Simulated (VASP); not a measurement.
## Geometry relaxation of Hf₃SnS₄ (part 1 of 5)

Hf₃SnS₄ (8 atoms in the cell), computed with Kohn-Sham DFT of a periodic cell, PBE, VASP PAW PBE potentials, recommended, no spin polarisation (VASP 6.6.1).

The structure was built on a prototype by a generator; it need not be a known phase.

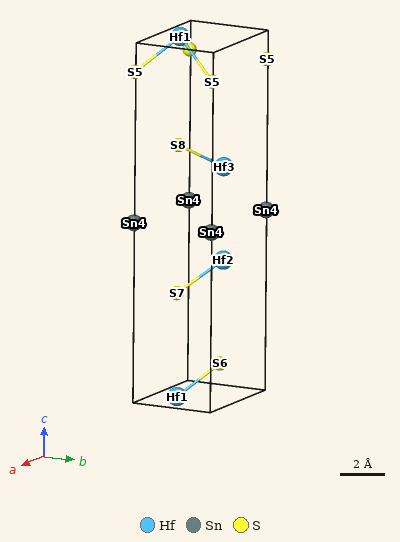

Figure 1. The starting structure (ball-and-stick view of the cell of the calculation, set on other vectors, seen at an oblique angle; atoms are numbered from 1 in the order of the input). An atom can appear more than once, as a periodic image.

INCAR:
```
SYSTEM = Hf3SnS4
PREC = Normal
ENCUT = 520
EDIFF = 1E-5
ISMEAR = 0
SIGMA = 0.15
LREAL = Auto
LASPH = .TRUE.
NELM = 80
ALGO = Fast
ISIF = 3
LWAVE = .FALSE.
LCHARG = .FALSE.
GGA = PE
IBRION = 2
NSW = 110
EDIFFG = -0.03
ISYM = 0
KPAR = 4
```

KPOINTS:
```
Automatic mesh
0
G
  7 7 2
  0 0 0
```

POSCAR:
```
Hf3SnS4
1.0
    3.7221312000      0.0321704700      0.0408271200
   -1.8332046400      3.1004517000     -0.0215551800
    0.1977940800     -0.0063864200     17.7800926800
Hf Sn S
3 1 4
Direct
    0.6786560200      0.3270693700      0.0045099400
    0.3123417600      0.6567444400      0.3744406600
    0.3372763300      0.6535228900      0.6315641900
    0.0164762200      0.0042885400      0.4994421600
    0.0053226200      0.0182993600      0.9204928500
    0.3582795200      0.6815255200      0.0847257800
    0.6745215900      0.3492087100      0.2935872900
    0.6756470200      0.3446973900      0.7045464100
```

Run on 4 threads of Intel Xeon (Sapphire Rapids), 176 GiB of memory available, shared host.

Run as:
```bash
cat potpaw_PBE.64/Hf_pv/POTCAR potpaw_PBE.64/Sn_d/POTCAR potpaw_PBE.64/S/POTCAR > POTCAR
mpirun -np 4 vasp_std > vasp.out
```

OSZICAR:
```
N       E                     dE             d eps       ncg     rms          rms(c)
DAV:   1     0.550653759054E+03    0.55065E+03   -0.33393E+04  4008   0.173E+03
DAV:   2     0.151938425431E+02   -0.53546E+03   -0.52300E+03  4352   0.444E+02
DAV:   3    -0.597801958220E+02   -0.74974E+02   -0.73292E+02  4912   0.134E+02
DAV:   4    -0.637081014834E+02   -0.39279E+01   -0.38574E+01  4816   0.321E+01
DAV:   5    -0.638723622242E+02   -0.16426E+00   -0.16387E+00  5792   0.664E+00    0.750E+01
RMM:   6    -0.597377760556E+02    0.41346E+01   -0.11436E+01  4599   0.992E+00    0.515E+01
RMM:   7    -0.632602052379E+02   -0.35224E+01   -0.24093E+01  5708   0.146E+01    0.142E+01
RMM:   8    -0.601347404885E+02    0.31255E+01   -0.28441E+00  4746   0.611E+00    0.727E+00
RMM:   9    -0.598851503635E+02    0.24959E+00   -0.66292E+00  5539   0.694E+00    0.553E+00
RMM:  10    -0.596607525295E+02    0.22440E+00   -0.73510E-01  4388   0.302E+00    0.144E+00
RMM:  11    -0.596807597912E+02   -0.20007E-01   -0.26850E-01  5650   0.143E+00    0.183E+00
RMM:  12    -0.596744934406E+02    0.62664E-02   -0.30449E-02  5036   0.605E-01    0.120E+00
RMM:  13    -0.596706410151E+02    0.38524E-02   -0.17144E-02  5373   0.408E-01    0.317E-01
RMM:  14    -0.596694907023E+02    0.11503E-02   -0.50988E-03  5796   0.224E-01    0.157E-01
RMM:  15    -0.596697819562E+02   -0.29125E-03   -0.25756E-03  5626   0.140E-01    0.283E-01
RMM:  16    -0.596697094933E+02    0.72463E-04   -0.35432E-04  4508   0.625E-02    0.226E-01
RMM:  17    -0.596696014534E+02    0.10804E-03   -0.12791E-03  5367   0.914E-02    0.553E-02
RMM:  18    -0.596695841839E+02    0.17270E-04   -0.10565E-04  3635   0.378E-02    0.343E-02
RMM:  19    -0.596695852444E+02   -0.10605E-05   -0.47003E-05  3111   0.187E-02
   1 F= -.59669585E+02 E0= -.59634313E+02  d E =-.596696E+02
       N       E                     dE             d eps       ncg     rms          rms(c)
DAV:   1    -0.610534627732E+02   -0.13839E+01   -0.64198E+01  4464   0.491E+01    0.171E+01
RMM:   2    -0.601410934750E+02    0.91237E+00   -0.35627E+00  4705   0.121E+01    0.704E+00
RMM:   3    -0.605705187205E+02   -0.42943E+00   -0.19636E+00  4787   0.698E+00    0.593E+00
RMM:   4    -0.598203326408E+02    0.75019E+00   -0.43502E-01  5240   0.359E+00    0.223E+00
RMM:   5    -0.598250020438E+02   -0.46694E-02   -0.17856E-01  6229   0.172E+00    0.187E+00
RMM:   6    -0.598268386667E+02   -0.18366E-02   -0.39569E-02  5231   0.649E-01    0.102E+00
RMM:   7    -0.598223000070E+02    0.45387E-02   -0.17572E-02  4727   0.613E-01    0.391E-01
RMM:   8    -0.598223005872E+02   -0.58016E-06   -0.62362E-03  5685   0.336E-01    0.261E-01
RMM:   9    -0.598223815479E+02   -0.80961E-04   -0.12586E-03  6039   0.151E-01    0.270E-01
RMM:  10    -0.598224040770E+02   -0.22529E-04   -0.29407E-04  4464   0.588E-02    0.277E-01
RMM:  11    -0.598224631675E+02   -0.59091E-04   -0.16088E-04  4452   0.447E-02    0.308E-01
RMM:  12    -0.598226623095E+02   -0.19914E-03   -0.31823E-04  5387   0.703E-02    0.404E-01
RMM:  13    -0.598244546022E+02   -0.17923E-02   -0.12293E-02  7469   0.473E-01    0.886E-01
RMM:  14    -0.598233706665E+02    0.10839E-02   -0.73624E-04  5634   0.122E-01    0.662E-01
RMM:  15    -0.598223227304E+02    0.10479E-02   -0.29533E-03  7094   0.234E-01    0.106E-01
RMM:  16    -0.598223388687E+02   -0.16138E-04   -0.26636E-04  4721   0.547E-02    0.114E-01
RMM:  17    -0.598223438779E+02   -0.50092E-05   -0.23854E-05  2640   0.185E-02
   2 F= -.59822344E+02 E0= -.59786837E+02  d E =-.152759E+00
       N       E                     dE             d eps       ncg     rms          rms(c)
DAV:   1    -0.599251051634E+02   -0.10277E+00   -0.42964E+00  4768   0.134E+01    0.469E+00
RMM:   2    -0.598688609439E+02    0.56244E-01   -0.22980E-01  4765   0.320E+00    0.192E+00
RMM:   3    -0.599192288843E+02   -0.50368E-01   -0.13759E-01  4888   0.189E+00    0.191E+00
RMM:   4    -0.598458242228E+02    0.73405E-01   -0.34778E-02  5127   0.902E-01    0.460E-01
RMM:   5    -0.598463428748E+02   -0.51865E-03   -0.11842E-02  6194   0.466E-01    0.442E-01
RMM:   6    -0.598463218361E+02    0.21039E-04   -0.32204E-03  5631   0.174E-01    0.303E-01
RMM:   7    -0.598459840682E+02    0.33777E-03   -0.11709E-03  4648   0.154E-01    0.888E-02
RMM:   8    -0.598459659541E+02    0.18114E-04   -0.41502E-04  5239   0.876E-02    0.637E-02
RMM:   9    -0.598459672155E+02   -0.12614E-05   -0.96299E-05  4208   0.497E-02
   3 F= -.59845967E+02 E0= -.59810547E+02  d E =-.176382E+00
       N       E                     dE             d eps       ncg     rms          rms(c)
DAV:   1    -0.598801171776E+02   -0.34151E-01   -0.18034E+01  4016   0.222E+01    0.581E+00
RMM:   2    -0.599093605136E+02   -0.29243E-01   -0.90091E-01  4851   0.553E+00    0.274E+00
RMM:   3    -0.601084861919E+02   -0.19913E+00   -0.42503E-01  5715   0.296E+00    0.331E+00
RMM:   4    -0.598952356734E+02    0.21325E+00   -0.95476E-02  5062   0.135E+00    0.104E+00
RMM:   5    -0.598958476951E+02   -0.61202E-03   -0.31209E-02  5870   0.649E-01    0.705E-01
RMM:   6    -0.598960598211E+02   -0.21213E-03   -0.13361E-02  5769   0.328E-01    0.596E-01
RMM:   7    -0.598953849074E+02    0.67491E-03   -0.37650E-03  4859   0.208E-01    0.273E-01
RMM:   8    -0.598951671439E+02    0.21776E-03   -0.13149E-03  5362   0.133E-01    0.758E-02
RMM:   9    -0.598951450577E+02    0.22086E-04   -0.35295E-04  5045   0.680E-02    0.408E-02
RMM:  10    -0.598951382833E+02    0.67744E-05   -0.80115E-05  3598   0.349E-02
   4 F= -.59895138E+02 E0= -.59858995E+02  d E =-.491711E-01
       N       E                     dE             d eps       ncg     rms          rms(c)
DAV:   1    -0.598961487138E+02   -0.10037E-02   -0.31952E-01  4768   0.293E+00    0.734E-01
RMM:   2    -0.598966503353E+02   -0.50162E-03   -0.15581E-02  4830   0.720E-01    0.361E-01
RMM:   3    -0.599003638188E+02   -0.37135E-02   -0.72824E-03  5670   0.381E-01    0.471E-01
RMM:   4    -0.598962775109E+02    0.40863E-02   -0.18599E-03  4927   0.184E-01    0.121E-01
RMM:   5    -0.598963010702E+02   -0.23559E-04   -0.48783E-04  5624   0.887E-02    0.875E-02
RMM:   6    -0.598962951324E+02    0.59378E-05   -0.21450E-04  4294   0.457E-02    0.685E-02
RMM:   7    -0.598962982519E+02   -0.31195E-05   -0.64256E-05  3306   0.280E-02
   5 F= -.59896298E+02 E0= -.59860069E+02  d E =-.503310E-01
       N       E                     dE             d eps       ncg     rms          rms(c)
DAV:   1    -0.599081574502E+02   -0.11862E-01   -0.36950E+00  4000   0.996E+00    0.203E+00
RMM:   2    -0.599122146896E+02   -0.40572E-02   -0.16530E-01  4886   0.241E+00    0.850E-01
RMM:   3    -0.599211598576E+02   -0.89452E-02   -0.58342E-02  5843   0.125E+00    0.773E-01
RMM:   4    -0.599130354433E+02    0.81244E-02   -0.11366E-02  5677   0.501E-01    0.441E-01
RMM:   5    -0.599129772667E+02    0.58177E-04   -0.21727E-03  5915   0.195E-01    0.387E-01
RMM:   6    -0.599130222045E+02   -0.44938E-04   -0.11121E-03  5004   0.106E-01    0.191E-01
RMM:   7    -0.599128035317E+02    0.21867E-03   -0.66468E-04  4580   0.117E-01    0.817E-02
RMM:   8    -0.599128065822E+02   -0.30505E-05   -0.20662E-04  5292   0.601E-02    0.513E-02
RMM:   9    -0.599128111280E+02   -0.45458E-05   -0.32338E-05  2660   0.272E-02
   6 F= -.59912811E+02 E0= -.59876801E+02  d E =-.165129E-01
       N       E                     dE             d eps       ncg     rms          rms(c)
DAV:   1    -0.599141552158E+02   -0.13486E-02   -0.15154E+00  4000   0.641E+00    0.129E+00
RMM:   2    -0.599159247978E+02   -0.17696E-02   -0.68216E-02  4903   0.155E+00    0.530E-01
RMM:   3    -0.599193827574E+02   -0.34580E-02   -0.23819E-02  5847   0.801E-01    0.474E-01
RMM:   4    -0.599163513520E+02    0.30314E-02   -0.46222E-03  5701   0.320E-01    0.278E-01
RMM:   5    -0.599163195332E+02    0.31819E-04   -0.89680E-04  5850   0.125E-01    0.244E-01
RMM:   6    -0.599163381828E+02   -0.18650E-04   -0.46717E-04  4618   0.694E-02    0.117E-01
RMM:   7    -0.599162510818E+02    0.87101E-04   -0.28015E-04  4535   0.756E-02    0.595E-02
RMM:   8    -0.599162534954E+02   -0.24136E-05   -0.85298E-05  4335   0.389E-02
   7 F= -.59916253E+02 E0= -.59880512E+02  d E =-.199552E-01
       N       E                     dE             d eps       ncg     rms          rms(c)
DAV:   1    -0.599229892607E+02   -0.67382E-02   -0.95899E-01  4224   0.508E+00    0.111E+00
RMM:   2    -0.599213967725E+02    0.15925E-02   -0.39922E-02  4832   0.122E+00    0.517E-01
RMM:   3    -0.599250263326E+02   -0.36296E-02   -0.17925E-02  5709   0.660E-01    0.544E-01
RMM:   4    -0.599205172135E+02    0.45091E-02   -0.37757E-03  5449   0.278E-01    0.216E-01
RMM:   5    -0.599204884334E+02    0.28780E-04   -0.81661E-04  5722   0.121E-01    0.157E-01
RMM:   6    -0.599205078949E+02   -0.19462E-04   -0.51956E-04  4731   0.729E-02    0.853E-02
RMM:   7    -0.599204423545E+02    0.65540E-04   -0.14228E-04  4191   0.516E-02    0.275E-02
RMM:   8    -0.599204437026E+02   -0.13481E-05   -0.58404E-05  3706   0.303E-02
   8 F= -.59920444E+02 E0= -.59884603E+02  d E =-.419021E-02
       N       E                     dE             d eps       ncg     rms          rms(c)
DAV:   1    -0.599211976380E+02   -0.75528E-03   -0.12295E-01  4848   0.182E+00    0.390E-01
RMM:   2    -0.599210058673E+02    0.19177E-03   -0.50051E-03  4794   0.434E-01    0.180E-01
RMM:   3    -0.599213498097E+02   -0.34394E-03   -0.21383E-03  5689   0.232E-01    0.175E-01
RMM:   4    -0.599209103583E+02    0.43945E-03   -0.43532E-04  5352   0.970E-02    0.808E-02
RMM:   5    -0.599209027499E+02    0.76084E-05   -0.85704E-05  4257   0.458E-02
   9 F= -.59920903E+02 E0= -.59885067E+02  d E =-.464925E-02
       N       E                     dE             d eps       ncg     rms          rms(c)
DAV:   1    -0.599217268069E+02   -0.81645E-03   -0.48818E-01  4112   0.363E+00    0.810E-01
RMM:   2    -0.599206463614E+02    0.10804E-02   -0.20221E-02  4844   0.870E-01    0.370E-01
RMM:   3    -0.599210892879E+02   -0.44293E-03   -0.84371E-03  5628   0.470E-01    0.267E-01
RMM:   4    -0.599203345256E+02    0.75476E-03   -0.18059E-03  5754   0.192E-01    0.171E-01
RMM:   5    -0.599202481023E+02    0.86423E-04   -0.35070E-04  5187   0.803E-02    0.119E-01
RMM:   6    -0.599202704896E+02   -0.22387E-04   -0.26593E-04  4329   0.558E-02    0.565E-02
RMM:   7    -0.599202294000E+02    0.41090E-04   -0.81816E-05  3989   0.406E-02    0.146E-02
RMM:   8    -0.599202301978E+02   -0.79773E-06   -0.32192E-05  2890   0.235E-02
  10 F= -.59920230E+02 E0= -.59884481E+02  d E =-.397670E-02
       N       E                     dE             d eps       ncg     rms          rms(c)
DAV:   1    -0.599216806973E+02   -0.14513E-02   -0.25118E-01  4152   0.261E+00    0.582E-01
RMM:   2    -0.599212270184E+02    0.45368E-03   -0.10279E-02  4831   0.623E-01    0.273E-01
RMM:   3    -0.599224371689E+02   -0.12102E-02   -0.48622E-03  5687   0.336E-01    0.308E-01
RMM:   4    -0.599209500618E+02    0.14871E-02   -0.10360E-03  5315   0.146E-01    0.112E-01
RMM:   5    -0.599209452168E+02    0.48450E-05   -0.22857E-04  5209   0.666E-02    0.800E-02
RMM:   6    -0.599209431065E+02    0.21103E-05   -0.14970E-04  4123   0.400E-02    0.470E-02
RMM:   7    -0.599209250303E+02    0.18076E-04   -0.44179E-05  3365   0.320E-02    0.131E-02
RMM:   8    -0.599209256628E+02   -0.63248E-06   -0.12888E-05  2351   0.183E-02
  11 F= -.59920926E+02 E0= -.59885111E+02  d E =-.467217E-02
       N       E                     dE             d eps       ncg     rms          rms(c)
DAV:   1    -0.599273312878E+02   -0.64063E-02   -0.11677E+00  4416   0.595E+00    0.159E+00
RMM:   2    -0.599235415985E+02    0.37897E-02   -0.48221E-02  4933   0.138E+00    0.633E-01
RMM:   3    -0.599230420120E+02    0.49959E-03   -0.18485E-02  5528   0.742E-01    0.237E-01
RMM:   4    -0.599233379453E+02   -0.29593E-03   -0.36767E-03  5862   0.305E-01    0.297E-01
RMM:   5    -0.599227991318E+02    0.53881E-03   -0.87241E-04  5328   0.130E-01    0.203E-01
RMM:   6    -0.599227866056E+02    0.12526E-04   -0.36644E-04  5061   0.681E-02    0.119E-01
RMM:   7    -0.599227242094E+02    0.62396E-04   -0.23680E-04  4734   0.704E-02    0.452E-02
RMM:   8    -0.599227180817E+02    0.61277E-05   -0.70885E-05  4150   0.380E-02
  12 F= -.59922718E+02 E0= -.59887345E+02  d E =-.179242E-02
       N       E                     dE             d eps       ncg     rms          rms(c)
DAV:   1    -0.599228020849E+02   -0.77876E-04   -0.14232E-02  5152   0.648E-01    0.191E-01
RMM:   2    -0.599227380028E+02    0.64082E-04   -0.58279E-04  4881   0.152E-01    0.786E-02
RMM:   3    -0.599227512837E+02   -0.13281E-04   -0.26133E-04  5494   0.846E-02    0.418E-02
RMM:   4    -0.599227293846E+02    0.21899E-04   -0.44615E-05  3466   0.361E-02    0.284E-02
RMM:   5    -0.599227277134E+02    0.16713E-05   -0.95103E-06  2294   0.191E-02
  13 F= -.59922728E+02 E0= -.59887305E+02  d E =-.180205E-02
       N       E                     dE             d eps       ncg     rms          rms(c)
DAV:   1    -0.599245173829E+02   -0.17880E-02   -0.65928E-01  4032   0.414E+00    0.870E-01
RMM:   2    -0.599242010910E+02    0.31629E-03   -0.27281E-02  4856   0.101E+00    0.402E-01
RMM:   3    -0.599275547558E+02   -0.33537E-02   -0.12762E-02  5720   0.557E-01    0.492E-01
RMM:   4    -0.599237309289E+02    0.38238E-02   -0.26693E-03  5144   0.238E-01    0.181E-01
RMM:   5    -0.599237361010E+02   -0.51721E-05   -0.66102E-04  5606   0.111E-01    0.124E-01
RMM:   6    -0.599237471137E+02   -0.11013E-04   -0.39094E-04  4730   0.617E-02    0.740E-02
RMM:   7    -0.599237121155E+02    0.34998E-04   -0.90450E-05  4032   0.402E-02    0.261E-02
RMM:   8    -0.599237127516E+02   -0.63618E-06   -0.33114E-05  2844   0.232E-02
  14 F= -.59923713E+02 E0= -.59888726E+02  d E =-.985038E-03
       N       E                     dE             d eps       ncg     rms          rms(c)
DAV:   1    -0.599238464765E+02   -0.13436E-03   -0.28366E-02  4752   0.864E-01    0.182E-01
RMM:   2    -0.599238186146E+02    0.27862E-04   -0.10914E-03  4861   0.203E-01    0.890E-02
RMM:   3    -0.599240269629E+02   -0.20835E-03   -0.59395E-04  5702   0.112E-01    0.122E-01
RMM:   4    -0.599237785351E+02    0.24843E-03   -0.12026E-04  4336   0.514E-02    0.371E-02
RMM:   5    -0.599237789137E+02   -0.37867E-06   -0.30696E-05  3021   0.282E-02
  15 F= -.59923779E+02 E0= -.59888704E+02  d E =-.105120E-02
       N       E                     dE             d eps       ncg     rms          rms(c)
DAV:   1    -0.599238827337E+02   -0.10420E-03   -0.85400E-02  4288   0.138E+00    0.265E-01
RMM:   2    -0.599239968165E+02   -0.11408E-03   -0.31329E-03  5026   0.337E-01    0.995E-02
RMM:   3    -0.599242031549E+02   -0.20634E-03   -0.12753E-03  5705   0.191E-01    0.119E-01
RMM:   4    -0.599240146955E+02    0.18846E-03   -0.18950E-04  4681   0.696E-02    0.558E-02
RMM:   5    -0.599240113672E+02    0.33283E-05   -0.49588E-05  3445   0.375E-02
  16 F= -.59924011E+02 E0= -.59889055E+02  d E =-.232453E-03
```

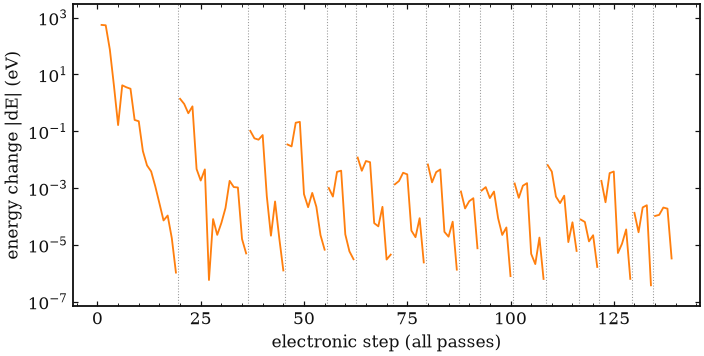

Figure 2. Convergence of the self-consistent field: energy change |dE| against the electronic step. Each stretch between dotted lines is the SCF of one geometry step of a relaxation. The 16 ionic steps take 5 to 19 electronic steps each. The density is held fixed in the first few steps, and dE rises again when its update begins.

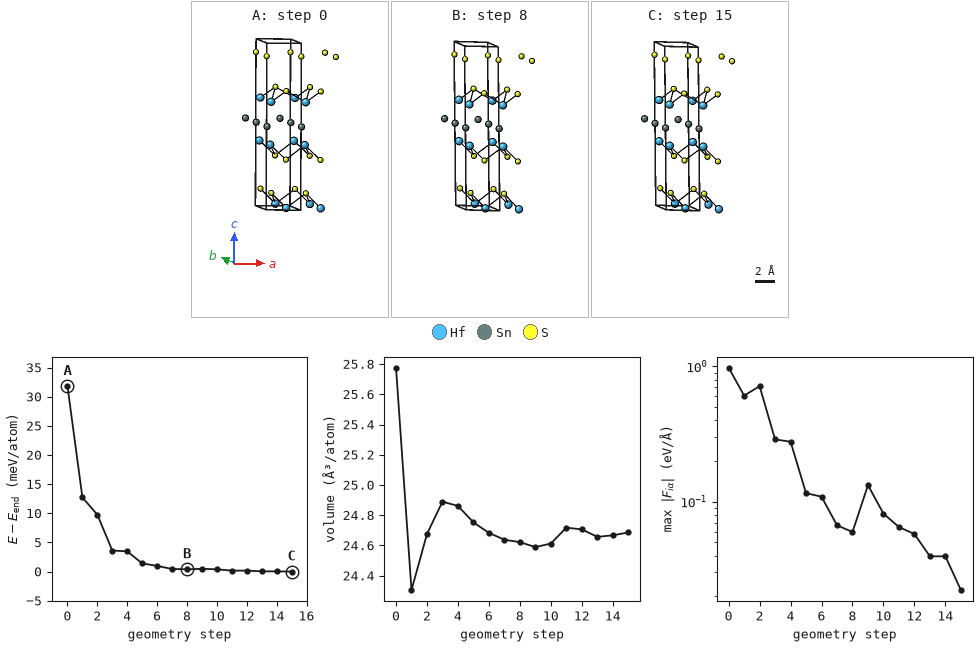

Figure 3. Frames of the relaxation (ball-and-stick view of the cell of the calculation, repeated 2 × 2 × 1, seen slightly off an axis) above the curves, on which the letters mark them (steps are counted from 0).

Run time: the PBE cell relaxation behind this (8 atoms in its input) took 11 min on 4 MPI ranks of Intel Xeon Platinum 8488C (Sapphire Rapids). The machine was shared, so the time is rough.

A closer look at the VASP input:

There is a warning in the output of the VASP run above:

```
You have a (more or less) 'small supercell' and for smaller cells
it is recommended to use the reciprocal-space projection scheme!
The real-space optimization is not efficient for small cells and it
is also less accurate ...
Therefore, set LREAL=.FALSE. in the INCAR file.
```

LREAL = Auto evaluates the projectors on a real-space grid. That approximation is meant to save time in large cells, and LREAL = .FALSE. avoids its error.

So the calculation was run again with this line in the INCAR, and nothing else changed:

```
LREAL = .FALSE.
```

The warning no longer appears.

|  | first run | second run |
| --- | --- | --- |
| energy per atom, σ → 0 (eV) | -7.4861 | -7.4854 |

Here the values hardly move, which could only be known by checking.

Both runs used VASP 6.6.1, the later one in a build with local bug fixes. The second took 21 min on one core of an Intel Xeon 6975P-C, on a shared host.
